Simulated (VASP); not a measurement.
## Geometry relaxation of Ga2PN (part 2 of 6)

The same run, continued: Ga2PN (Cm, 16 atoms in the cell); Kohn-Sham DFT of a periodic cell, LDA, VASP PAW LDA potentials, recommended, no spin polarisation (VASP 6.6.1); cutoff 300 eV, 3×2×2 k-mesh, Gaussian smearing of 0.02 eV. 

Geometry of the input (Å; fractional positions):
```
-2.4897  -4.9793  -2.4897
-4.9793  2.4897  2.4897
0.0000  4.9793  -4.9793
Ga 0.5000  0.2500  0.8750
Ga 0.5000  0.2500  0.3750
Ga -0.0000  0.0000  0.5000
Ga 0.0000  0.0000  0.0000
Ga 0.5000  0.7500  0.6250
Ga -0.0000  0.5000  0.7500
Ga 0.5000  0.7500  0.1250
Ga -0.0000  0.5000  0.2500
N  0.8750  0.3125  0.9687
N  0.8750  0.3125  0.4687
N  0.3750  0.0625  0.5938
N  0.3750  0.0625  0.0937
P  0.8750  0.8125  0.7187
P  0.3750  0.5625  0.8437
P  0.8750  0.8125  0.2187
P  0.3750  0.5625  0.3437
```

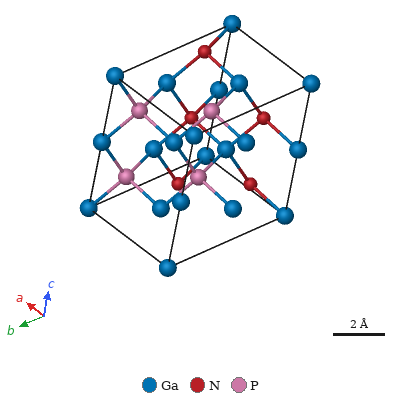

The starting structure (ball-and-stick view of the cell of the calculation, seen at an oblique angle).

## OSZICAR, continued
```
DAV:   8    -0.951065594758E+02    0.83965E-08   -0.16297E-06  1984   0.112E-02    0.146E-03
DAV:   9    -0.951065594955E+02   -0.19667E-07   -0.39817E-07  1168   0.697E-03
  14 F= -.95106559E+02 E0= -.95106559E+02  d E =-.142211E-02
       N       E                     dE             d eps       ncg     rms          rms(c)
DAV:   1    -0.951065239988E+02    0.35477E-04   -0.31704E-02  1416   0.701E-01    0.448E-02
DAV:   2    -0.951066227225E+02   -0.98724E-04   -0.13418E-03  1876   0.221E-01    0.225E-02
DAV:   3    -0.951066187906E+02    0.39320E-05   -0.96513E-05  1792   0.887E-02    0.117E-02
DAV:   4    -0.951066165505E+02    0.22401E-05   -0.20865E-05  1712   0.783E-02    0.368E-03
DAV:   5    -0.951066169433E+02   -0.39282E-06   -0.83728E-06  1658   0.450E-02    0.188E-03
DAV:   6    -0.951066174088E+02   -0.46555E-06   -0.53098E-06  1768   0.137E-02    0.161E-03
DAV:   7    -0.951066173973E+02    0.11521E-07   -0.22217E-07   988   0.920E-03
  15 F= -.95106617E+02 E0= -.95106617E+02  d E =-.148001E-02
       N       E                     dE             d eps       ncg     rms          rms(c)
DAV:   1    -0.951069639637E+02   -0.34655E-03   -0.17573E-01  1398   0.163E+00    0.143E-01
DAV:   2    -0.951073557327E+02   -0.39177E-03   -0.75784E-03  1912   0.538E-01    0.750E-02
DAV:   3    -0.951072550928E+02    0.10064E-03   -0.70868E-04  1632   0.268E-01    0.345E-02
DAV:   4    -0.951072399351E+02    0.15158E-04   -0.20563E-04  1720   0.275E-01    0.963E-03
DAV:   5    -0.951072464874E+02   -0.65523E-05   -0.92778E-05  1568   0.123E-01    0.523E-03
DAV:   6    -0.951072497837E+02   -0.32963E-05   -0.41000E-05  1848   0.533E-02    0.405E-03
DAV:   7    -0.951072503119E+02   -0.52821E-06   -0.90921E-06  1506   0.404E-02    0.242E-03
DAV:   8    -0.951072506924E+02   -0.38046E-06   -0.45479E-06  2312   0.134E-02    0.107E-03
DAV:   9    -0.951072507085E+02   -0.16120E-07   -0.37618E-07  1184   0.836E-03
  16 F= -.95107251E+02 E0= -.95107251E+02  d E =-.633311E-03
       N       E                     dE             d eps       ncg     rms          rms(c)
DAV:   1    -0.951072245050E+02    0.26187E-04   -0.12793E-01  1398   0.139E+00    0.122E-01
DAV:   2    -0.951075098678E+02   -0.28536E-03   -0.55157E-03  1920   0.459E-01    0.639E-02
DAV:   3    -0.951074359934E+02    0.73874E-04   -0.50659E-04  1634   0.225E-01    0.294E-02
DAV:   4    -0.951074246764E+02    0.11317E-04   -0.14411E-04  1704   0.230E-01    0.813E-03
DAV:   5    -0.951074293508E+02   -0.46744E-05   -0.66070E-05  1568   0.104E-01    0.443E-03
DAV:   6    -0.951074316412E+02   -0.22904E-05   -0.28649E-05  1808   0.438E-02    0.343E-03
DAV:   7    -0.951074320039E+02   -0.36275E-06   -0.62813E-06  1424   0.338E-02    0.208E-03
DAV:   8    -0.951074322646E+02   -0.26068E-06   -0.31243E-06  2184   0.110E-02    0.884E-04
DAV:   9    -0.951074322759E+02   -0.11267E-07   -0.28226E-07  1040   0.774E-03
  17 F= -.95107432E+02 E0= -.95107432E+02  d E =-.814879E-03
       N       E                     dE             d eps       ncg     rms          rms(c)
DAV:   1    -0.951076295234E+02   -0.19726E-03   -0.93435E-02  1474   0.123E+00    0.866E-02
DAV:   2    -0.951078922215E+02   -0.26270E-03   -0.40429E-03  1820   0.397E-01    0.423E-02
DAV:   3    -0.951078772702E+02    0.14951E-04   -0.41419E-04  1940   0.964E-02    0.201E-02
DAV:   4    -0.951078700741E+02    0.71962E-05   -0.39295E-05  1872   0.583E-02    0.615E-03
DAV:   5    -0.951078711379E+02   -0.10638E-05   -0.18394E-05  1600   0.437E-02    0.281E-03
DAV:   6    -0.951078713020E+02   -0.16407E-06   -0.34736E-06  1744   0.255E-02    0.184E-03
DAV:   7    -0.951078713403E+02   -0.38290E-07   -0.86209E-07  1344   0.128E-02
  18 F= -.95107871E+02 E0= -.95107871E+02  d E =-.439064E-03
       N       E                     dE             d eps       ncg     rms          rms(c)
DAV:   1    -0.951073298549E+02    0.54145E-03   -0.37501E-01  1474   0.246E+00    0.173E-01
DAV:   2    -0.951083829062E+02   -0.10531E-02   -0.16188E-02  1820   0.790E-01    0.849E-02
DAV:   3    -0.951083220463E+02    0.60860E-04   -0.16556E-03  1956   0.191E-01    0.405E-02
DAV:   4    -0.951082927193E+02    0.29327E-04   -0.15392E-04  1904   0.114E-01    0.125E-02
DAV:   5    -0.951082969522E+02   -0.42330E-05   -0.74324E-05  1578   0.865E-02    0.567E-03
DAV:   6    -0.951082975299E+02   -0.57765E-06   -0.13133E-05  1776   0.499E-02    0.367E-03
DAV:   7    -0.951082976931E+02   -0.16324E-06   -0.33558E-06  1564   0.219E-02    0.257E-03
DAV:   8    -0.951082977247E+02   -0.31607E-07   -0.11738E-06  1552   0.132E-02    0.103E-03
DAV:   9    -0.951082977557E+02   -0.30977E-07   -0.44505E-07  1264   0.621E-03
  19 F= -.95108298E+02 E0= -.95108298E+02  d E =-.865480E-03
       N       E                     dE             d eps       ncg     rms          rms(c)
DAV:   1    -0.951083123545E+02   -0.14630E-04   -0.11926E-01  1560   0.141E+00    0.787E-02
DAV:   2    -0.951086816441E+02   -0.36929E-03   -0.48662E-03  1864   0.469E-01    0.358E-02
DAV:   3    -0.951087000507E+02   -0.18407E-04   -0.51779E-04  1836   0.152E-01    0.195E-02
DAV:   4    -0.951086931878E+02    0.68629E-05   -0.55739E-05  1800   0.151E-01    0.817E-03
DAV:   5    -0.951086941223E+02   -0.93451E-06   -0.29681E-05  1960   0.573E-02    0.339E-03
DAV:   6    -0.951086945869E+02   -0.46457E-06   -0.70037E-06  1552   0.202E-02    0.228E-03
DAV:   7    -0.951086945454E+02    0.41549E-07   -0.82078E-07  1488   0.193E-02
  20 F= -.95108695E+02 E0= -.95108695E+02  d E =-.396790E-03
       N       E                     dE             d eps       ncg     rms          rms(c)
DAV:   1    -0.951086534163E+02    0.41171E-04   -0.54060E-02  1560   0.948E-01    0.533E-02
DAV:   2    -0.951088203126E+02   -0.16690E-03   -0.22008E-03  1860   0.315E-01    0.241E-02
DAV:   3    -0.951088284276E+02   -0.81150E-05   -0.23378E-04  1848   0.103E-01    0.131E-02
DAV:   4    -0.951088253251E+02    0.31025E-05   -0.25279E-05  1800   0.998E-02    0.553E-03
DAV:   5    -0.951088257605E+02   -0.43538E-06   -0.13546E-05  1952   0.384E-02    0.225E-03
DAV:   6    -0.951088259807E+02   -0.22020E-06   -0.32889E-06  1560   0.140E-02    0.154E-03
DAV:   7    -0.951088259611E+02    0.19627E-07   -0.34935E-07  1048   0.128E-02
  21 F= -.95108826E+02 E0= -.95108826E+02  d E =-.528205E-03
       N       E                     dE             d eps       ncg     rms          rms(c)
DAV:   1    -0.951080607159E+02    0.76526E-03   -0.21615E-01  1560   0.190E+00    0.106E-01
DAV:   2    -0.951087303156E+02   -0.66960E-03   -0.88260E-03  1864   0.632E-01    0.482E-02
DAV:   3    -0.951087636703E+02   -0.33355E-04   -0.93992E-04  1836   0.204E-01    0.262E-02
DAV:   4    -0.951087511677E+02    0.12503E-04   -0.10053E-04  1808   0.201E-01    0.109E-02
DAV:   5    -0.951087528709E+02   -0.17032E-05   -0.53464E-05  1960   0.770E-02    0.458E-03
DAV:   6    -0.951087536627E+02   -0.79183E-06   -0.12097E-05  1536   0.269E-02    0.307E-03
DAV:   7    -0.951087536038E+02    0.58873E-07   -0.16083E-06  1816   0.261E-02    0.177E-03
DAV:   8    -0.951087536143E+02   -0.10466E-07   -0.52328E-07  1328   0.793E-03
  22 F= -.95108754E+02 E0= -.95108754E+02  d E =-.455859E-03
       N       E                     dE             d eps       ncg     rms          rms(c)
DAV:   1    -0.951085035745E+02    0.25003E-03   -0.10831E-01  1560   0.134E+00    0.758E-02
DAV:   2    -0.951088392778E+02   -0.33570E-03   -0.44307E-03  1844   0.445E-01    0.341E-02
DAV:   3    -0.951088568258E+02   -0.17548E-04   -0.47504E-04  1828   0.144E-01    0.187E-02
DAV:   4    -0.951088508587E+02    0.59671E-05   -0.53800E-05  1816   0.145E-01    0.783E-03
DAV:   5    -0.951088518650E+02   -0.10063E-05   -0.28354E-05  1976   0.543E-02    0.337E-03
DAV:   6    -0.951088522989E+02   -0.43396E-06   -0.65348E-06  1552   0.189E-02    0.217E-03
DAV:   7    -0.951088522536E+02    0.45373E-07   -0.69320E-07  1424   0.183E-02
  23 F= -.95108852E+02 E0= -.95108852E+02  d E =-.554498E-03
       N       E                     dE             d eps       ncg     rms          rms(c)
DAV:   1    -0.951089105902E+02   -0.58291E-04   -0.46998E-02  1526   0.927E-01    0.894E-02
DAV:   2    -0.951089990440E+02   -0.88454E-04   -0.25413E-03  1740   0.370E-01    0.419E-02
DAV:   3    -0.951089767063E+02    0.22338E-04   -0.34747E-04  1948   0.124E-01    0.182E-02
DAV:   4    -0.951089730079E+02    0.36984E-05   -0.55994E-05  1760   0.105E-01    0.658E-03
DAV:   5    -0.951089736489E+02   -0.64093E-06   -0.19396E-05  1624   0.778E-02    0.264E-03
DAV:   6    -0.951089743716E+02   -0.72279E-06   -0.92189E-06  1560   0.326E-02    0.168E-03
DAV:   7    -0.951089745591E+02   -0.18747E-06   -0.28073E-06  1336   0.208E-02    0.933E-04
DAV:   8    -0.951089746120E+02   -0.52889E-07   -0.84130E-07  1208   0.120E-02
  24 F= -.95108975E+02 E0= -.95108975E+02  d E =-.122358E-03
       N       E                     dE             d eps       ncg     rms          rms(c)
DAV:   1    -0.951089778674E+02   -0.33082E-05   -0.10992E-03  1526   0.142E-01    0.137E-02
DAV:   2    -0.951089801386E+02   -0.22713E-05   -0.62662E-05  1708   0.599E-02    0.626E-03
DAV:   3    -0.951089797010E+02    0.43761E-06   -0.87354E-06  1808   0.251E-02    0.286E-03
DAV:   4    -0.951089796409E+02    0.60154E-07   -0.19776E-06  1536   0.229E-02    0.110E-03
DAV:   5    -0.951089796703E+02   -0.29395E-07   -0.68060E-07  1328   0.129E-02
  25 F= -.95108980E+02 E0= -.95108980E+02  d E =-.127417E-03
       N       E                     dE             d eps       ncg     rms          rms(c)
DAV:   1    -0.951089734296E+02    0.62113E-05   -0.43658E-03  1526   0.283E-01    0.273E-02
DAV:   2    -0.951089824999E+02   -0.90703E-05   -0.24665E-04  1756   0.115E-01    0.126E-02
DAV:   3    -0.951089807449E+02    0.17550E-05   -0.34074E-05  1916   0.334E-02    0.558E-03
DAV:   4    -0.951089802942E+02    0.45072E-06   -0.40205E-06  1776   0.240E-02    0.194E-03
DAV:   5    -0.951089803392E+02   -0.44984E-07   -0.14400E-06  1536   0.198E-02    0.790E-04
DAV:   6    -0.951089803798E+02   -0.40687E-07   -0.59532E-07  1216   0.101E-02
  26 F= -.95108980E+02 E0= -.95108980E+02  d E =-.128126E-03
       N       E                     dE             d eps       ncg     rms          rms(c)
DAV:   1    -0.951089795874E+02    0.75177E-06   -0.14962E-03  1526   0.165E-01    0.158E-02
DAV:   2    -0.951089823414E+02   -0.27540E-05   -0.80131E-05  1740   0.652E-02    0.750E-03
DAV:   3    -0.951089816518E+02    0.68959E-06   -0.11314E-05  1972   0.180E-02    0.322E-03
DAV:   4    -0.951089814917E+02    0.16011E-06   -0.11392E-06  1616   0.112E-02    0.109E-03
DAV:   5    -0.951089815101E+02   -0.18412E-07   -0.46412E-07  1288   0.923E-03
  27 F= -.95108982E+02 E0= -.95108982E+02  d E =-.129257E-03
       N       E                     dE             d eps       ncg     rms          rms(c)
DAV:   1    -0.951089809935E+02    0.49825E-06   -0.37461E-04  1526   0.827E-02    0.785E-03
DAV:   2    -0.951089816799E+02   -0.68639E-06   -0.20011E-05  1700   0.340E-02    0.374E-03
DAV:   3    -0.951089815061E+02    0.17372E-06   -0.29122E-06  1812   0.152E-02    0.162E-03
DAV:   4    -0.951089814778E+02    0.28347E-07   -0.49442E-07  1180   0.115E-02
  28 F= -.95108981E+02 E0= -.95108981E+02  d E =-.129224E-03
       N       E                     dE             d eps       ncg     rms          rms(c)
DAV:   1    -0.951090000421E+02   -0.18536E-04   -0.11002E-02  1472   0.430E-01    0.447E-02
DAV:   2    -0.951090264629E+02   -0.26421E-04   -0.62658E-04  1760   0.181E-01    0.235E-02
DAV:   3    -0.951090198232E+02    0.66397E-05   -0.86241E-05  1748   0.936E-02    0.974E-03
DAV:   4    -0.951090188705E+02    0.95273E-06   -0.18251E-05  1688   0.820E-02    0.309E-03
DAV:   5    -0.951090195189E+02   -0.64836E-06   -0.86725E-06  1696   0.344E-02    0.183E-03
DAV:   6    -0.951090197969E+02   -0.27801E-06   -0.35441E-06  1496   0.196E-02    0.134E-03
DAV:   7    -0.951090198492E+02   -0.52285E-07   -0.89211E-07  1166   0.133E-02
  29 F= -.95109020E+02 E0= -.95109020E+02  d E =-.383714E-04
```

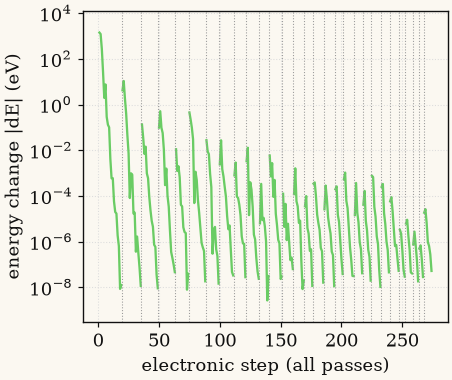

Convergence of the self-consistent field: energy change |dE| against the electronic step. Each stretch between dotted lines is the SCF of one geometry step of a relaxation. The 29 ionic steps take 4 to 19 electronic steps each. The density is held fixed in the first few steps, and dE rises again when its update begins.

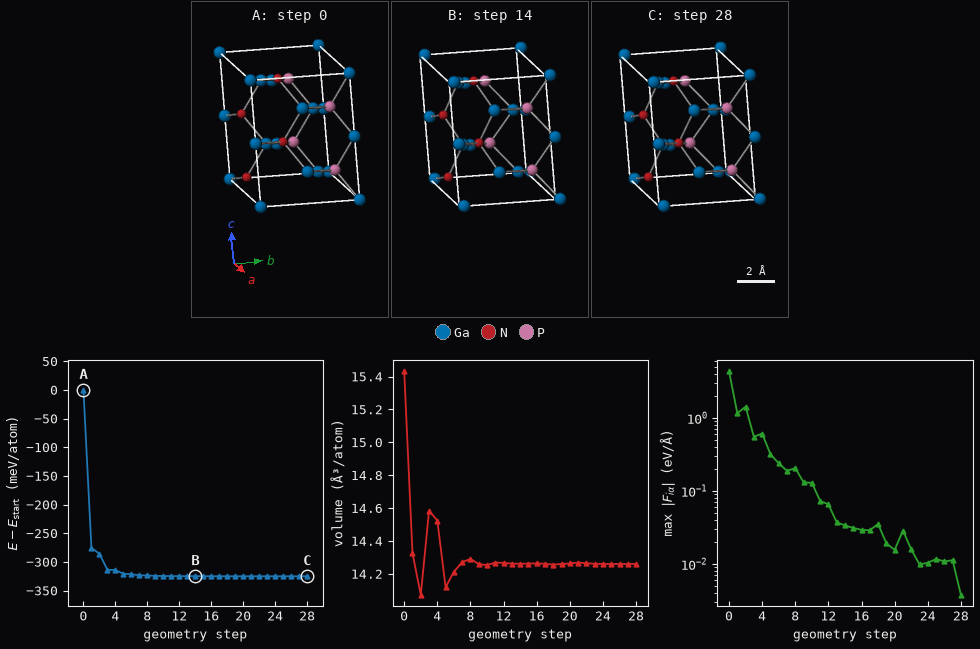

Frames of the relaxation (ball-and-stick view of the cell of the calculation, seen slightly off an axis) above the curves, on which the letters mark them (steps are counted from 0).

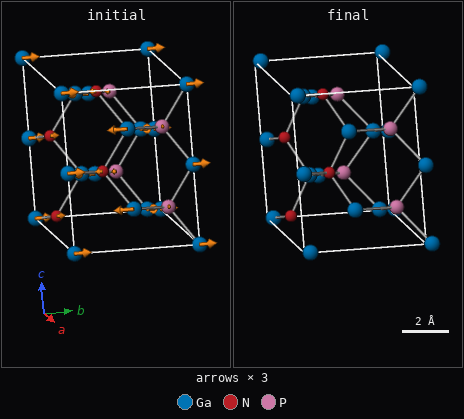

Before (left) and after (right) the relaxation, at one scale (ball-and-stick view of the cell of the calculation, seen slightly off an axis). The orange arrows give the displacements (without the part carried along by the change of the cell), magnified 3 times. The largest moves relative to the cell, 0.32 Å, are those of Ga6 and Ga8. By element the largest moves are Ga 0.32 Å, N 0.14 Å, P 0.08 Å. Cell: a 6.098 → 5.922 Å (−2.9 %), b 6.098 → 5.950 Å (−2.4 %), c 7.042 → 6.891 Å (−2.1 %), β 106.8° → 106.9°, γ 99.6° → 100.3°. Volume −7.6 %. Distances before and after: Ga1–N9 2.156 → 1.925 Å, Ga3–N10 2.156 → 1.955 Å, Ga6–N10 2.156 → 1.994 Å, Ga1–N11 2.156 → 1.997 Å. Among the angles that change: N9–Ga4–N12 109.5° → 122.4°, P15–Ga8–P16 109.5° → 97.1°, Ga6–N10–Ga8 109.5° → 119.5°. The space group stays Cm (No. 8). The energy falls by 325 meV per atom in 28 geometry steps. The largest force component goes from 4.4 to 0.0038 eV/Å. (Atoms are counted from 1 in the order of the input.)

## Parts of OUTCAR
```
SYSTEM = Ga2PN
   PREC = Accurate
   ENCUT = 300
   EDIFF = 1E-7
   ISMEAR = 0
   LREAL = .False.
   LASPH = .True.
   NELM = 80
   ISIF = 3
   GGA = CA
   IBRION = 2
   NSW = 40
   EDIFFG = -0.01

 ion  position               nearest neighbor table
   1  0.500  0.250  0.875-  11 2.16  12 2.16  14 2.16   9 2.16
   2  0.500  0.250  0.375-  11 2.16  12 2.16  16 2.16  10 2.16
   3  0.000  0.000  0.500-  10 2.16  13 2.16  15 2.16  11 2.16
   4  0.000  0.000  0.000-   9 2.16  13 2.16  15 2.16  12 2.16
   5  0.500  0.750  0.625-  11 2.16  14 2.16  16 2.16  13 2.16
   6  0.000  0.500  0.750-   9 2.16  10 2.16  13 2.16  14 2.16
   7  0.500  0.750  0.125-  12 2.16  14 2.16  16 2.16  15 2.16
   8  0.000  0.500  0.250-   9 2.16  10 2.16  15 2.16  16 2.16
   9  0.875  0.312  0.969-   4 2.16   6 2.16   8 2.16   1 2.16
  10  0.875  0.312  0.469-   3 2.16   6 2.16   8 2.16   2 2.16
  11  0.375  0.062  0.594-   1 2.16   2 2.16   5 2.16   3 2.16
  12  0.375  0.062  0.094-   1 2.16   2 2.16   7 2.16   4 2.16
  13  0.875  0.812  0.719-   3 2.16   4 2.16   6 2.16   5 2.16
  14  0.375  0.562  0.844-   1 2.16   5 2.16   7 2.16   6 2.16
  15  0.875  0.812  0.219-   3 2.16   4 2.16   8 2.16   7 2.16
  16  0.375  0.562  0.344-   2 2.16   5 2.16   7 2.16   8 2.16

  LATTYP: Found a triclinic cell.
 ALAT       =     7.0418121173
 B/A-ratio  =     2.1794494718
 C/A-ratio  =     2.5000000000
 COS(alpha) =     0.0229415734
 COS(beta)  =     0.6000000000
 COS(gamma) =     0.8029550685

  Lattice vectors:

 A1 = (   0.0000000000,  -4.9793131000,   4.9793131000)
 A2 = (  -2.4896565500,  -2.4896565500,  14.9379393000)
 A3 = (   0.0000000000, -17.4275958500,  -2.4896565500)

Analysis of symmetry for initial positions (statically):
=====================================================================
 Subroutine PRICEL returns following result:

  LATTYP: Found a base centered monoclinic cell.
 ALAT       =    11.6775243187
 B/A-ratio  =     0.3015113446
 C/A-ratio  =     0.5222329679
 COS(beta)  =    -0.1740776560

  Lattice vectors:

 A1 = (  -2.4896565500,  -2.4896565500,  -4.9793131000)
 A2 = (  -2.4896565500,  -4.9793131000,  -2.4896565500)
 A3 = (  -4.9793131000,   2.4896565500,   2.4896565500)

   2 primitive cells build up your supercell.

 Routine SETGRP: Setting up the symmetry group for a
 triclinic supercell.

 Subroutine GETGRP returns: Found  1 space group operations
 (whereof  1 operations were pure point group operations)
 out of a pool of  2 trial point group operations.

The static configuration has the point symmetry C_1 .

Analysis of symmetry for dynamics (positions and initial velocities):
=====================================================================
 Subroutine PRICEL returns following result:

  LATTYP: Found a base centered monoclinic cell.
 ALAT       =    11.6775243187
 B/A-ratio  =     0.3015113446
 C/A-ratio  =     0.5222329679
 COS(beta)  =    -0.1740776560

  Lattice vectors:

 A1 = (  -2.4896565500,  -2.4896565500,  -4.9793131000)
 A2 = (  -2.4896565500,  -4.9793131000,  -2.4896565500)
 A3 = (  -4.9793131000,   2.4896565500,   2.4896565500)

   2 primitive cells build up your supercell.

 Routine SETGRP: Setting up the symmetry group for a
 triclinic supercell.

 Subroutine GETGRP returns: Found  1 space group operations
 (whereof  1 operations were pure point group operations)
 out of a pool of  2 trial point group operations.

The dynamic configuration has the point symmetry C_1 .

 Subroutine INISYM returns: Found  1 space group operations
 (whereof  1 operations are pure point group operations),
 and found     2 'primitive' translations

----------------------------------------------------------------------------------------

                                     Primitive cell

  volume of cell :     123.4549

  direct lattice vectors                    reciprocal lattice vectors
    -2.489656550 -2.489656550 -4.979313100    -0.050207728  0.150623185 -0.251038642
    -2.489656550 -4.979313100 -2.489656550    -0.050207728 -0.251038642  0.150623185
    -4.979313100  2.489656550  2.489656550    -0.150623185  0.050207728  0.050207728

  length of vectors
     6.098388182  6.098388182  6.098388182     0.297032927  0.297032927  0.166520197
```

(Continued in part 3 of 6.)

Run time: the LDA cell relaxation behind this (16 atoms in its input) took 3.8 min on 8 MPI ranks of Intel Xeon Platinum 8488C (Sapphire Rapids). Launch command: `mpirun -np 8 vasp_std > vasp.out`. The host was shared with other jobs.

A second look at the settings:

There is a fault in the input of the VASP run above. ENCUT = 300 eV lies below the default cutoff (ENMAX) of the N potential. An incomplete basis shows most in the stress, where it acts as a false pressure (Pulay stress), and so also in a relaxed cell. The usual choice for stresses is about 1.3 times the largest ENMAX.

The run was repeated with this line in the INCAR, and nothing else changed:

```
ENCUT = 520
```

|  | first run | second run |
| --- | --- | --- |
| relaxed volume per atom (Å³) | 14.26 | 14.89 |
| relaxed length of the first cell vector (Å) | 5.922 | 6.002 |
| relaxed length of the second cell vector (Å) | 5.950 | 6.039 |
| relaxed length of the third cell vector (Å) | 6.891 | 6.995 |
| gap on the k mesh (eV) | 0.51 | 0.40 |

With the change the relaxed volume per atom grows by 0.63 Å³ (4.4 %) and the gap falls by 0.11 eV. As far as this setting goes, the second run's values are the better ones. The other settings and the input cell are as before, and weren't tested.

Both runs used VASP 6.6.1, the later one in a build with local bug fixes that don't change this comparison. The second took 43 min on one core of an Intel Xeon 6975P-C, on a shared host.
